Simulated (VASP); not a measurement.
Geometry relaxation, with input and output: Ta (part 2 of 2)

Ta (Im-3m, 1 atom in the cell); Kohn-Sham DFT of a periodic cell, PBE, VASP PAW PBE potentials, recommended, no spin polarisation (VASP 6.6.1); cutoff 200 eV, 18×18×18 k-mesh, Gaussian smearing of 0.1 eV. The structure derives from an entry of the Crystallography Open Database.

Geometry of the input (Å; fractional positions):
```
-1.6488  1.6488  1.6488
1.6488  -1.6488  1.6488
1.6488  1.6488  -1.6488
Ta 0.0000  0.0000  0.0000
```

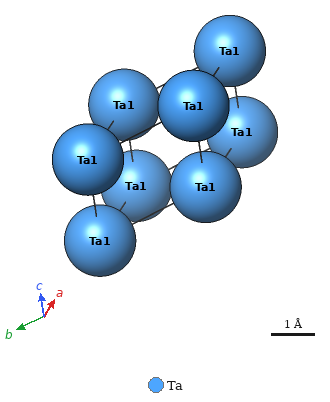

*The geometry at step 1, counting from 0 (spheres-only view of the cell of the calculation, seen at an oblique angle; atoms are numbered from 1 in the order of the input).*

**Parts of OUTCAR, continued**
```
 Free energy of the ion-electron system (eV)
  ---------------------------------------------------
  ext. energy  EPLUGINS =         0.00000000
  ---------------------------------------------------
  free energy    TOTEN  =       -11.81126312 eV

  energy without entropy =      -11.80520902  energy(sigma->0) =      -11.80823607

------------------------ aborting loop because EDIFF is reached ----------------------------------------

  FORCE on cell =-STRESS in cart. coord.  units (eV):
  Direction    XX          YY          ZZ          XY          YZ          ZX
  --------------------------------------------------------------------------------------
  -------------------------------------------------------------------------------------
  Total       -0.0172908     -0.0172908     -0.0172908      0.0000000      0.0000000     -0.0000000
  in kB       -1.5451760     -1.5451760     -1.5451760      0.0000000      0.0000000     -0.0000000
  external PRESSURE =      -1.5451760 kB  Pullay stress =       0.0000000 kB

 VOLUME and BASIS-vectors are now :
 -----------------------------------------------------------------------------
  energy-cutoff  :      200.00
  volume of cell :       17.93
      direct lattice vectors                 reciprocal lattice vectors
    -1.648778266  1.648778266  1.648778266     0.000000000  0.303254846  0.303254846
     1.648778266 -1.648778266  1.648778266     0.303254846  0.000000000  0.303254846
     1.648778266  1.648778266 -1.648778266     0.303254846  0.303254846  0.000000000

 POSITION                                       TOTAL-FORCE (eV/Angst)
 -----------------------------------------------------------------------------------
      0.00000      0.00000      0.00000        -0.000000     -0.000000     -0.000000
 -----------------------------------------------------------------------------------
    total drift:                               -0.000000     -0.000000     -0.000000

  FREE ENERGIE OF THE ION-ELECTRON SYSTEM (eV)
  ---------------------------------------------------
  free  energy   TOTEN  =       -11.8112631176 eV

  energy  without entropy=      -11.8052090217  energy(sigma->0) =      -11.80823607

--------------------------------------- Ionic step        2  -------------------------------------------

 number of electron      11.0000022 magnetization

------------------------ aborting loop because EDIFF is reached ----------------------------------------

  FORCE on cell =-STRESS in cart. coord.  units (eV):
  Direction    XX          YY          ZZ          XY          YZ          ZX
  --------------------------------------------------------------------------------------
  -------------------------------------------------------------------------------------
  Total        0.0490751      0.0490751      0.0490751     -0.0000000      0.0000000     -0.0000000
  in kB        4.3965536      4.3965536      4.3965536     -0.0000000      0.0000000     -0.0000000
  external PRESSURE =       4.3965536 kB  Pullay stress =       0.0000000 kB

 VOLUME and BASIS-vectors are now :
 -----------------------------------------------------------------------------
  energy-cutoff  :      200.00
  volume of cell :       17.88
      direct lattice vectors                 reciprocal lattice vectors
    -1.647402934  1.647402934  1.647402934     0.000000000  0.303508018  0.303508018
     1.647402934 -1.647402934  1.647402934     0.303508018  0.000000000  0.303508018
     1.647402934  1.647402934 -1.647402934     0.303508018  0.303508018  0.000000000

 POSITION                                       TOTAL-FORCE (eV/Angst)
 -----------------------------------------------------------------------------------
      1.64740      1.64740      1.64740        -0.000000      0.000000      0.000000
 -----------------------------------------------------------------------------------
    total drift:                               -0.000000      0.000000     -0.000000

  FREE ENERGIE OF THE ION-ELECTRON SYSTEM (eV)
  ---------------------------------------------------
  free  energy   TOTEN  =       -11.8112255140 eV

  energy  without entropy=      -11.8051763477  energy(sigma->0) =      -11.80820093

--------------------------------------- Ionic step        3  -------------------------------------------

 number of electron      11.0000022 magnetization

 Free energy of the ion-electron system (eV)
  ---------------------------------------------------
  ext. energy  EPLUGINS =         0.00000000
  ---------------------------------------------------
  free energy    TOTEN  =       -11.81126932 eV

  energy without entropy =      -11.80521648  energy(sigma->0) =      -11.80824290

 E-fermi :   5.5527     XC(G=0): -12.6489

 val. band max:        5.5445591881   @ k =   0.3333   0.0000   0.0000
 cond. band min:       5.5621843692   @ k =   0.1111   0.0556   0.0556
 fundamental gap:      0.0176251811
 Fermi energy:         5.5526815284

 k-point     1 :       0.0000    0.0000    0.0000
  band No.  band energies     occupation
      1     -27.5256      2.00000
      2     -27.5256      2.00000
      3     -27.5256      2.00000
      4      -2.4080      2.00000
      5       6.2585      0.00000
      6       6.2585      0.00000
      7       6.2585      0.00000
      8       9.5592      0.00000
      9       9.5592      0.00000

 k-point     2 :       0.0556    0.0000    0.0000
  band No.  band energies     occupation
      1     -27.5649      2.00000
      2     -27.5376      2.00000
      3     -27.5259      2.00000
      4      -2.2685      2.00000
      5       6.1677      0.00000
      6       6.2507      0.00000
      7       6.4003      0.00000
      8       9.4138      0.00000
      9       9.5641      0.00000

 k-point     3 :       0.1111    0.0000    0.0000
  band No.  band energies     occupation
      1     -27.6769      2.00000
      2     -27.5721      2.00000
      3     -27.5265      2.00000
      4      -1.8646      2.00000
      5       5.9350      0.00000
      6       6.1444      0.00000
      7       6.8377      0.00000
      8       9.1031      0.00000
      9       9.5955      0.00000

 k-point     4 :       0.1667    0.0000    0.0000
  band No.  band energies     occupation
      1     -27.8447      2.00000
      2     -27.6246      2.00000
      3     -27.5277      2.00000
      4      -1.2422      2.00000
      5       5.5738      0.76515
      6       5.8959      0.00000
      7       7.4889      0.00000
      8       8.8839      0.00000
      9       9.6303      0.00000

 k-point     5 :       0.2222    0.0000    0.0000
  band No.  band energies     occupation
      1     -28.0447      2.00000
      2     -27.6881      2.00000
      3     -27.5290      2.00000
      4      -0.4875      2.00000
      5       5.1915      2.00000
      6       5.5819      0.67996
      7       8.3808      0.00000
      8       8.9156      0.00000
      9       9.7096      0.00000

 [... the levels of 18 k-points are left out ...]

 k-point    24 :       0.3889    0.1111   -0.0000
  band No.  band energies     occupation
      1     -28.6450      2.00000
      2     -27.9432      2.00000
      3     -27.5865      2.00000
      4       1.5303      2.00000
      5       4.1096      2.00000
      6       6.2110      0.00000
      7       9.3286      0.00000
      8      10.6430      0.00000
      9      13.5049      0.00000

 [... further k-points ...]

------------------------ aborting loop because EDIFF is reached ----------------------------------------

  FORCE on cell =-STRESS in cart. coord.  units (eV):
  Direction    XX          YY          ZZ          XY          YZ          ZX
  --------------------------------------------------------------------------------------
  -------------------------------------------------------------------------------------
  Total        0.0010385      0.0010385      0.0010385     -0.0000000     -0.0000000     -0.0000000
  in kB        0.0928650      0.0928650      0.0928650     -0.0000000     -0.0000000     -0.0000000
  external PRESSURE =       0.0928650 kB  Pullay stress =       0.0000000 kB

 VOLUME and BASIS-vectors are now :
 -----------------------------------------------------------------------------
  energy-cutoff  :      200.00
  volume of cell :       17.92
      direct lattice vectors                 reciprocal lattice vectors
    -1.648398429  1.648398429  1.648398429     0.000000000  0.303324725  0.303324725
     1.648398429 -1.648398429  1.648398429     0.303324725  0.000000000  0.303324725
     1.648398429  1.648398429 -1.648398429     0.303324725  0.303324725  0.000000000

 POSITION                                       TOTAL-FORCE (eV/Angst)
 -----------------------------------------------------------------------------------
      0.00000      0.00000      0.00000        -0.000000      0.000000     -0.000000
 -----------------------------------------------------------------------------------
    total drift:                               -0.000000     -0.000000     -0.000000

  FREE ENERGIE OF THE ION-ELECTRON SYSTEM (eV)
  ---------------------------------------------------
  free  energy   TOTEN  =       -11.8112693242 eV

  energy  without entropy=      -11.8052164839  energy(sigma->0) =      -11.80824290

 reached required accuracy - stopping structural energy minimisation
```

**CONTCAR**
```
Ta
   1.00000000000000
    -1.6483984288462696    1.6483984288462696    1.6483984288462696
     1.6483984288462696   -1.6483984288462696    1.6483984288462696
     1.6483984288462696    1.6483984288462696   -1.6483984288462696
  Ta
     1
Direct
     0.0000000000000000    0.0000000000000000    0.0000000000000000

  0.00000000E+00  0.00000000E+00  0.00000000E+00
```

**Trajectory as extended XYZ (Å, eV, eV/Å), 3 frames, from step=0 to step=2**
```
1
Lattice="-1.6488 1.6488 1.6488 1.6488 -1.6488 1.6488 1.6488 1.6488 -1.6488" Properties=species:S:1:pos:R:3:forces:R:3 step=0 energy=-11.81126
Ta    0.0000    0.0000    0.0000    0.0000   0.0000   0.0000
1
Lattice="-1.6474 1.6474 1.6474 1.6474 -1.6474 1.6474 1.6474 1.6474 -1.6474" Properties=species:S:1:pos:R:3:forces:R:3 step=1 energy=-11.81123
Ta    1.6474    1.6474    1.6474    0.0000   0.0000   0.0000
1
Lattice="-1.6484 1.6484 1.6484 1.6484 -1.6484 1.6484 1.6484 1.6484 -1.6484" Properties=species:S:1:pos:R:3:forces:R:3 step=2 energy=-11.81127
Ta    0.0000    0.0000    0.0000    0.0000   0.0000   0.0000
```

**Key numbers**

| quantity | value |
| --- | --- |
| outcome | converged |
| space group (tolerance 0.01 Å) | Im-3m (229) |
| electrons treated | 11 |
| free energy | −11.8113 eV |
| Fermi energy | 5.553 eV |
| gap on the k-point mesh | none (metallic) |
| pressure | 0.01 GPa |
| final volume | 17.92 Å³ |
| largest force (length of the vector) at the end | under 0.001 eV/Å |
| final cell | a = 2.855 Å, b = 2.855 Å, c = 2.855 Å, α = 109.47°, β = 109.47°, γ = 109.47° |
| wall time | 8.6 s |
| peak memory | 0.12 GiB |

Spin–orbit coupling is left out, which matters for Ta.

Hardware used: one MPI rank of Intel Xeon Platinum 8488C (Sapphire Rapids). The host was shared with other jobs.

Refining the calculation:

A setting needs another look in the VASP run above. ENCUT = 200 eV lies below the default cutoff (ENMAX) of the Ta_pv potential. An incomplete basis shows most in the stress, where it acts as a false pressure (Pulay stress), and so also in a relaxed cell. The usual choice for stresses is about 1.3 times the largest ENMAX.

The run was repeated with this line in the INCAR, and nothing else changed:

```
ENCUT = 300
```

|  | first run | second run |
| --- | --- | --- |
| relaxed volume per atom (Å³) | 17.92 | 18.23 |
| relaxed length of the first cell vector (Å) | 2.855 | 2.872 |

With the change the relaxed volume per atom grows by 0.31 Å³ (1.7 %). As far as this setting goes, the second run's values are the better ones. The other settings and the input cell are as before, and weren't tested.

Both runs used VASP 6.6.1, the later one in a build with local bug fixes that don't change this comparison. The second took 25 s on one core of an Intel Xeon 6975P-C, on a shared host.

The run was launched with:

```sh
cat potpaw_PBE.64/Ta_pv/POTCAR > POTCAR
mpirun -np 1 vasp_std > vasp.out
```
